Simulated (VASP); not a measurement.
# A VASP study of CdS (Greenockite) (LDA): structure first, properties next, part 5 of 6

What structure does CdS (Greenockite) take at this level, and what are its properties? The start is a cell from a database of measured crystal structures.

VASP 6.6.1, plane waves and PAW; the level of theory is named at each step.

So far, gap on the k-mesh (eV): step 2 (relaxing cell and atoms (LDA)) 1.04; step 3 (second relaxation) 1.05; step 6 (total and projected DOS (LDA)) 1.05; step 7 (independent-particle dielectric function (LDA)) 1.05; step 9 (a semilocal run for the hybrid's start) 1.04.

The database entry behind the starting cell differs from later determinations by our own check (about 0.35 % long), so it need not match the best structure at ambient conditions.

## 10. Bands along the symmetry lines (HSE06)

This step: HSE06; plane waves and PAW (Cd, S) (VASP 6.6.1).

HSE06 mixes in a quarter of exact exchange at short range, at far higher cost; in semiconductors this cures much of the gap error, while metals seldom gain.

INCAR reads:

```
SYSTEM = CdS
PREC = Accurate
ENCUT = 400
EDIFF = 1E-06
NELM = 100
ISMEAR = 0
SIGMA = 0.05
LREAL = .FALSE.
ALGO = Normal
LHFCALC = .TRUE.
AEXX = 0.25
GGA = PE
HFSCREEN = 0.2
LASPH = .TRUE.
NBANDS = 24
PRECFOCK = Fast
LORBIT = 11
LWAVE = .FALSE.
LCHARG = .FALSE.
KPAR = 4
```

POSCAR reads:

```
CdS
1.0
    4.0760154983      0.0000000000      0.0000000000
   -2.0380077491      3.5299329677      0.0000000000
    0.0000000000      0.0000000000      6.6442264195
Cd S
2 2
Direct
    0.3333333333      0.6666666667      0.9995662760
    0.6666666667      0.3333333333      0.4995662760
    0.3333333333      0.6666666667      0.3754337240
    0.6666666667      0.3333333333      0.8754337240
```

KPOINTS reads:

```
Automatic mesh
0
Gamma
4 4 2
0 0 0
```

KPOINTS_OPT reads:

```
Line mode
6
Line-mode
Reciprocal
  0.00000000   0.00000000   0.00000000 GAMMA
  0.50000000   0.00000000   0.00000000 M

  0.50000000   0.00000000   0.00000000 M
  0.33333333   0.33333333   0.00000000 K

  0.33333333   0.33333333   0.00000000 K
  0.00000000   0.00000000   0.00000000 GAMMA

  0.00000000   0.00000000   0.00000000 GAMMA
  0.00000000   0.00000000   0.50000000 A

  0.00000000   0.00000000   0.50000000 A
  0.50000000   0.00000000   0.50000000 L

  0.50000000   0.00000000   0.50000000 L
  0.33333333   0.33333333   0.50000000 H

  0.33333333   0.33333333   0.50000000 H
  0.00000000   0.00000000   0.50000000 A

  0.50000000   0.00000000   0.50000000 L
  0.50000000   0.00000000   0.00000000 M

  0.33333333   0.33333333   0.00000000 K
  0.33333333   0.33333333   0.50000000 H
```

The projector-augmented-wave data sets are Cd and S (LDA family, release 64).

The run starts from files that an earlier step left in the folder.

Launch:

```sh
mpirun -np 4 vasp_std
```

The log of the run:

```text
[banner, memory and clock lines left out]
running    4 mpi-ranks, on    1 nodes
 distrk:  each k-point on    1 cores,    4 groups
 distr:  one band on    1 cores,    1 groups

 POSCAR found type information on POSCAR CdS
 POSCAR found :  2 types and       4 ions
|                                                                             |
|               ----> ADVICE to this user running VASP <----                  |
|                                                                             |
|     You enforced a specific xc type in the INCAR file but a different       |
|     [... a line on the potential file left out ...]
|     I HOPE YOU KNOW WHAT YOU ARE DOING!                                     |
|                                                                             |

 LDA part: xc-table for (Slater+PW92), standard interpolation
 found WAVECAR, reading the header
 POSCAR, INCAR and KPOINTS ok, starting setup
 FFT: planning ... GRIDC
 FFT: planning ... GRID_SOFT
 FFT: planning ... GRID
 reading WAVECAR
 the WAVECAR file was read successfully
 initial charge from wavefunction
 entering main loop
       N       E                     dE             d eps       ncg     rms          rms(c)
DAV:   1    -0.152389122287E+02   -0.15239E+02   -0.24492E+00   416   0.148E+01    0.539E+00
DAV:   2    -0.152197423530E+02    0.19170E-01   -0.20929E-01   424   0.550E+00    0.304E+00
DAV:   3    -0.152051533114E+02    0.14589E-01   -0.35995E-02   472   0.193E+00    0.197E+00
DAV:   4    -0.152034788907E+02    0.16744E-02   -0.60893E-03   448   0.581E-01    0.124E+00
DAV:   5    -0.152032792038E+02    0.19969E-03   -0.77424E-04   456   0.169E-01    0.754E-01
DAV:   6    -0.152031818442E+02    0.97360E-04   -0.59988E-05   456   0.553E-02    0.433E-01
DAV:   7    -0.152031424292E+02    0.39415E-04   -0.18717E-05   456   0.282E-02    0.236E-01
DAV:   8    -0.152031315393E+02    0.10890E-04   -0.84953E-06   440   0.179E-02    0.127E-01
DAV:   9    -0.152031288995E+02    0.26398E-05   -0.30544E-06   448   0.112E-02    0.688E-02
DAV:  10    -0.152031285616E+02    0.33790E-06   -0.12553E-06   344   0.744E-03
   1 F= -.15203129E+02 E0= -.15203129E+02  d E =-.149213E-16
 Start KPOINTS_OPT (optional k-point list driver)
k-point batch [1-8\54]
       N       E                     dE             ncg
DAV:   1     0.599797899872E+03   -0.39742E+04      400
DAV:   2    -0.155677419905E+04   -0.21566E+04      424
DAV:   3    -0.169535380198E+04   -0.13858E+03      448
DAV:   4    -0.169832654998E+04   -0.29727E+01      456
DAV:   5    -0.169836055640E+04   -0.34006E-01      464
DAV:   6    -0.169836118196E+04   -0.62556E-03      456
DAV:   7    -0.169836119838E+04   -0.16426E-04      448
DAV:   8    -0.169836119890E+04   -0.51645E-06      344
[...]
k-point batch [49-54\54]
       N       E                     dE             ncg
DAV:   1     0.240012759056E+04   -0.59929E+04      296
DAV:   2     0.829063830331E+03   -0.15711E+04      296
DAV:   3     0.734281774577E+03   -0.94782E+02      368
DAV:   4     0.732252400887E+03   -0.20294E+01      336
DAV:   5     0.732232028605E+03   -0.20372E-01      336
DAV:   6     0.732231726731E+03   -0.30187E-03      336
DAV:   7     0.732231720194E+03   -0.65369E-05      336
DAV:   8     0.732231720038E+03   -0.15570E-06      240
```

It took 3.5 min on 4 MPI ranks of Intel Xeon 6975P-C (Granite Rapids), shared host; peak memory 1.2 GiB.

Parts of OUTCAR (step 10):

```text
   k-points           NKPTS =      8   k-points in BZ     NKDIM =     32   number of bands    NBANDS=     24

   NELECT =      36.0000    total number of electrons

  exchange ACFDT corr.  =         0.00000000  see jH, gK, PRB 81, 115126

 E-fermi :   1.3370

 k-point     1 :       0.0000    0.0000    0.0000
  band No.  band energies     occupation
    ...
     14       0.1779      2.00000
     15       0.1779      2.00000
     16       0.9977      2.00000
     17       1.0524      2.00000
     18       1.0524      2.00000
     19       3.4321      0.00000
     20       5.0376      0.00000
     21       8.7044      0.00000
     22       8.7044      0.00000
     23       8.9955      0.00000
    ...

 POSITION                                       TOTAL-FORCE (eV/Angst)
 -----------------------------------------------------------------------------------
     -0.00000      2.35329      6.64134         0.000000     -0.000000      0.004752
      2.03801      1.17664      3.31923        -0.000000      0.000000      0.004752
     -0.00000      2.35329      2.49447        -0.000000      0.000000     -0.004752
      2.03801      1.17664      5.81658         0.000000     -0.000000     -0.004752
 -----------------------------------------------------------------------------------
    total drift:                               -0.000040      0.000013      0.000033

  FREE ENERGIE OF THE ION-ELECTRON SYSTEM (eV)
  ---------------------------------------------------
  free  energy   TOTEN  =       -15.2031285616 eV

  energy  without entropy=      -15.2031285616  energy(sigma->0) =      -15.20312856

[... 8 parts as in an earlier step ...]

[... 8 further parts left out ...]
```

The k-mesh is coarse for exact exchange; levels may shift by about 0.1 eV on a finer one. The PAW data sets were made with LDA, a small mismatch for this functional.

This step gave:

| Property | Result |
| --- | --- |
| SCF cycles | 10 |
| free energy (TOTEN) | -15.20 eV |
| Fermi energy | 1.337 eV |
| least gap on mesh and path | 2.379 eV |
| least direct gap on mesh and path | 2.380 eV |

Electronic bands along the path, in eV, zero at the valence-band top; v1 is the highest filled band, c1 the lowest empty one:

```
    point     v4     v3     v2     v1    c1    c2    c3    c4
        Γ  -0.87  -0.05   0.00   0.00  2.38  3.99  7.65  7.65
        M  -3.02  -2.16  -1.49  -0.87  4.94  4.98  6.07  7.87
        K  -3.55  -2.13  -2.13  -1.90  5.49  6.61  6.61  8.33
        Γ  -0.87  -0.05   0.00   0.00  2.38  3.99  7.65  7.65
        A  -0.45  -0.45  -0.45  -0.45  4.07  4.07  7.40  7.40
        L  -1.55  -1.55  -1.53  -1.53  4.55  4.55  6.53  6.53
        H  -2.79  -2.79  -1.30  -1.30  5.63  5.63  7.14  7.14
        A  -0.45  -0.45  -0.45  -0.45  4.07  4.07  7.40  7.41
jump to L  -1.55  -1.55  -1.53  -1.53  4.55  4.55  6.53  6.53
        M  -3.02  -2.16  -1.49  -0.87  4.94  4.98  6.07  7.87
jump to K  -3.55  -2.13  -2.13  -1.90  5.49  6.61  6.61  8.33
        H  -2.79  -2.79  -1.30  -1.30  5.63  5.63  7.14  7.14
```

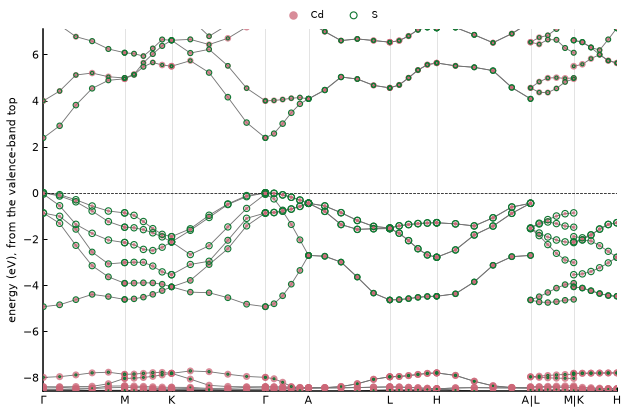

Electronic bands along the path; dots are coloured as in the legend, and their area grows with the weight.

The gap moves by +1.33 eV against LDA, which ran on another mesh.

## 11. Band structure (TB-mBJ)

This step: TB-mBJ; plane waves and PAW (Cd, S) (VASP 6.6.1).

The mesh alone shows little of the dispersion and can miss band extrema, so KPOINTS_OPT adds a path through the symmetry points after the self-consistent cycle. TB-mBJ is a local potential fitted to gaps: it costs far less than a hybrid but gives no energy.

INCAR reads:

```
SYSTEM = CdS
PREC = Accurate
ENCUT = 400
EDIFF = 1E-06
NELM = 150
ISMEAR = 0
SIGMA = 0.05
LREAL = .FALSE.
ALGO = Normal
METAGGA = MBJ
LASPH = .TRUE.
NBANDS = 32
LORBIT = 11
LWAVE = .FALSE.
LCHARG = .FALSE.
KPAR = 4
```

POSCAR is that of step 10.

KPOINTS reads:

```
Automatic mesh
0
Gamma
6 6 4
0 0 0
```

KPOINTS_OPT, as its differences from that of step 10:

```diff
@@ -1,3 +1,3 @@
 Line mode
-6
+16
 Line-mode
```

Launch:

```sh
mpirun -np 4 vasp_std
```

The log of the run:

```text
[banner, memory and clock lines left out]
running    4 mpi-ranks, on    1 nodes
[...]
[... a notice as in an earlier step ...]

 LDA part: xc-table for (None), standard interpolation
 POSCAR, INCAR and KPOINTS ok, starting setup
[...]
entering main loop
       N       E                     dE             d eps       ncg     rms          rms(c)
DAV:   1     0.820328215150E+02    0.82033E+02   -0.14947E+04  1352   0.846E+02
DAV:   2    -0.142318624112E+03   -0.22435E+03   -0.21463E+03  1520   0.256E+02
DAV:   3    -0.152495231650E+03   -0.10177E+02   -0.10129E+02  1648   0.569E+01
DAV:   4    -0.152559268456E+03   -0.64037E-01   -0.64029E-01  1488   0.446E+00
[...]
DAV:   8    -0.148918949973E+03    0.43279E+01   -0.58968E+00  1424   0.195E+01    0.164E+01
DAV:   9    -0.148287574082E+03    0.63138E+00   -0.10673E+00  1576   0.584E+00    0.189E+01
DAV:  10    -0.149680530992E+03   -0.13930E+01   -0.83172E-01  1472   0.506E+00    0.187E+01
[... 130 further cycles ...]
DAV: 141    -0.100386733836E+03    0.50595E+01   -0.36570E+01  1576   0.111E+02    0.175E+01
DAV: 142    -0.981597861694E+02    0.22269E+01   -0.49134E+01  1432   0.249E+02    0.149E+01
DAV: 143    -0.102201689163E+03   -0.40419E+01   -0.19142E+01  1352   0.362E+01    0.222E+01
DAV: 144    -0.991905176311E+02    0.30112E+01   -0.38834E+01  1344   0.159E+02    0.238E+01
[...]
DAV: 148    -0.100919514965E+03    0.72848E+00   -0.53172E+01  1368   0.220E+02    0.256E+01
DAV: 149    -0.103776341869E+03   -0.28568E+01   -0.15680E+01  2008   0.415E+01    0.291E+01
DAV: 150    -0.104011426063E+03   -0.23508E+00   -0.96720E+00  1976   0.452E+01
|                                                                             |
|           W    W    AA    RRRRR   N    N  II  N    N   GGGG   !!!           |
|           W    W   A  A   R    R  NN   N  II  NN   N  G    G  !!!           |
|           W    W  A    A  R    R  N N  N  II  N N  N  G       !!!           |
|           W WW W  AAAAAA  RRRRR   N  N N  II  N  N N  G  GGG   !            |
|           WW  WW  A    A  R   R   N   NN  II  N   NN  G    G                |
|           W    W  A    A  R    R  N    N  II  N    N   GGGG   !!!           |
|                                                                             |
|     The electronic self-consistency was not achieved in the given           |
|     number of steps (NELM). The forces and other quantities evaluated       |
|     might not be reliable so examine the results carefully. If you find     |
|     spurious results, we suggest increasing NELM, if you were close to      |
|     convergence or switching to a different ALGO or adjusting the           |
|     density mixing parameters otherwise.                                    |
|                                                                             |

   1 F= -.10401143E+03 E0= -.10401143E+03  d E =-.198894E-21
 Start KPOINTS_OPT (optional k-point list driver)
k-point batch [1-21\144]
       N       E                     dE             ncg
DAV:   1     0.873271406046E+04   -0.32114E+04     2208
DAV:   2     0.222398637273E+04   -0.65087E+04     2144
DAV:   3     0.179939748743E+04   -0.42459E+03     2376
DAV:   4     0.178218677813E+04   -0.17211E+02     2192
[...]
DAV:  10     0.178049844744E+04   -0.57882E-05     1736
DAV:  11     0.178049844631E+04   -0.11353E-05     1536
DAV:  12     0.178049844597E+04   -0.33938E-06     1384
[...]
k-point batch [127-144\144]
       N       E                     dE             ncg
DAV:   1     0.101788872470E+05   -0.11639E+05     1904
DAV:   2     0.481703959239E+04   -0.53618E+04     1832
DAV:   3     0.445878584961E+04   -0.35825E+03     2088
DAV:   4     0.444558108823E+04   -0.13205E+02     1904
[...]
DAV:   9     0.444447571847E+04   -0.32892E-04     2096
DAV:  10     0.444447571584E+04   -0.26254E-05     1520
DAV:  11     0.444447571563E+04   -0.21070E-06     1400
```

Wall time 2.1 min (4 MPI ranks); peak memory 0.92 GiB.

Parts of OUTCAR (step 11):

```text
 k-point     1 :       0.0000    0.0000    0.0000
  band No.  band energies     occupation
    ...
     14       7.1330      2.00000
     15       7.1484      2.00000
     16       7.3834      2.00000
     17       7.4653      2.00000
     18       7.4834      2.00000
     19      17.2855      0.00000
     20      18.8619      0.00000
     21      20.4764      0.00000
     22      20.7121      0.00000
     23      20.7408      0.00000
    ...

  Total      -56.7370749    -56.7370749    -65.6992920     -0.0000000     -0.0000000      0.0000000
  in kB     -950.8911718   -950.8911718  -1101.0944238     -0.0000000     -0.0000000      0.0000000
  external PRESSURE =   -1000.9589225 kB  Pullay stress =       0.0000000 kB

 POSITION                                       TOTAL-FORCE (eV/Angst)
 -----------------------------------------------------------------------------------
     -0.00000      2.35329      6.64134        -0.000000     -0.000000     -3.401143
      2.03801      1.17664      3.31923         0.000000     -0.000000     -3.401143
     -0.00000      2.35329      2.49447         0.000000      0.000000      3.401143
      2.03801      1.17664      5.81658         0.000000     -0.000000      3.401143
 -----------------------------------------------------------------------------------
    total drift:                                0.000005      0.000009    -14.128659

  FREE ENERGIE OF THE ION-ELECTRON SYSTEM (eV)
  ---------------------------------------------------
  free  energy   TOTEN  =      -104.0114260633 eV

  energy  without entropy=     -104.0114260633  energy(sigma->0) =     -104.01142606

[... 9 parts as in an earlier step ...]

[... 10 further parts left out ...]
[key lines of the parts left out:]
E-fermi :   7.8052
```

EDIFF was not reached within NELM cycles, so the run counts as unconverged.

## Getting the failed run to converge

The band run in step 11 didn't reach self-consistency in the 150 steps that NELM allowed. Late in its longest cycle it stood at:

```text
DAV: 148    -0.100919514965E+03    0.72848E+00   -0.53172E+01  1368   0.220E+02    0.256E+01
DAV: 149    -0.103776341869E+03   -0.28568E+01   -0.15680E+01  2008   0.415E+01    0.291E+01
DAV: 150    -0.104011426063E+03   -0.23508E+00   -0.96720E+00  1976   0.452E+01
```

VASP says so:

```text
 -----------------------------------------------------------------------------
|                                                                             |
|           W    W    AA    RRRRR   N    N  II  N    N   GGGG   !!!           |
|           W    W   A  A   R    R  NN   N  II  NN   N  G    G  !!!           |
|           W    W  A    A  R    R  N N  N  II  N N  N  G       !!!           |
|           W WW W  AAAAAA  RRRRR   N  N N  II  N  N N  G  GGG   !            |
|           WW  WW  A    A  R   R   N   NN  II  N   NN  G    G                |
|           W    W  A    A  R    R  N    N  II  N    N   GGGG   !!!           |
|                                                                             |
|     The electronic self-consistency was not achieved in the given           |
|     number of steps (NELM). The forces and other quantities evaluated       |
|     might not be reliable so examine the results carefully. If you find     |
|     spurious results, we suggest increasing NELM, if you were close to      |
|     convergence or switching to a different ALGO or adjusting the           |
|     density mixing parameters otherwise.                                    |
|                                                                             |
 -----------------------------------------------------------------------------
```

The first run and the new tries:

| run | outcome | wall time |
| --- | --- | --- |
| first run | not converged after 150 cycles | 2.1 min |
| the same settings | not converged after 150 cycles | 4.7 min |
| more electronic steps | not converged after 400 cycles | 11 min |
| gentler mixing of the density and more electronic steps | converged after 72 cycles | 2 min |

The first run was on 4 MPI ranks of Intel Xeon 6975P-C (Granite Rapids), shared host. The new runs used another build of VASP 6.6.1, on 4 MPI ranks of AMD EPYC (Zen 3) in a virtual machine, shared host. The input that worked differs from the first in these lines:

```diff
-NELM = 150
+NELM = 400
+AMIN = 0.01
+AMIX = 0.1
+BMIX = 1
```

Started by `mpirun -np 4 vasp_std`, it ends with:

```text
DAV:  70    -0.148040136505E+03   -0.19718E-05   -0.12930E-11   680   0.164E-05    0.178E-05
DAV:  71    -0.148040132497E+03    0.40078E-05   -0.92818E-12   696   0.903E-06    0.121E-05
DAV:  72    -0.148040133088E+03   -0.59133E-06   -0.33354E-12   696   0.791E-06
   1 F= -.14804013E+03 E0= -.14804013E+03  d E =-.264380E-13
```

Among its results: gap 2.795 eV.

(Part 5 of 6 ends here.)

[Lines on the potential files, build, host, timing and source positions are cut from VASP's logs without a mark.]

[Logs are printed without paths, hosts, clocks, repeated set-up lines and the standing remarks that a program may print on its own settings, such as how far it seeks lower states.]

[Hosts, paths, dates, database ids (printed as entryN), source tags and the programs' standing remarks are cut or masked in the printed files.]
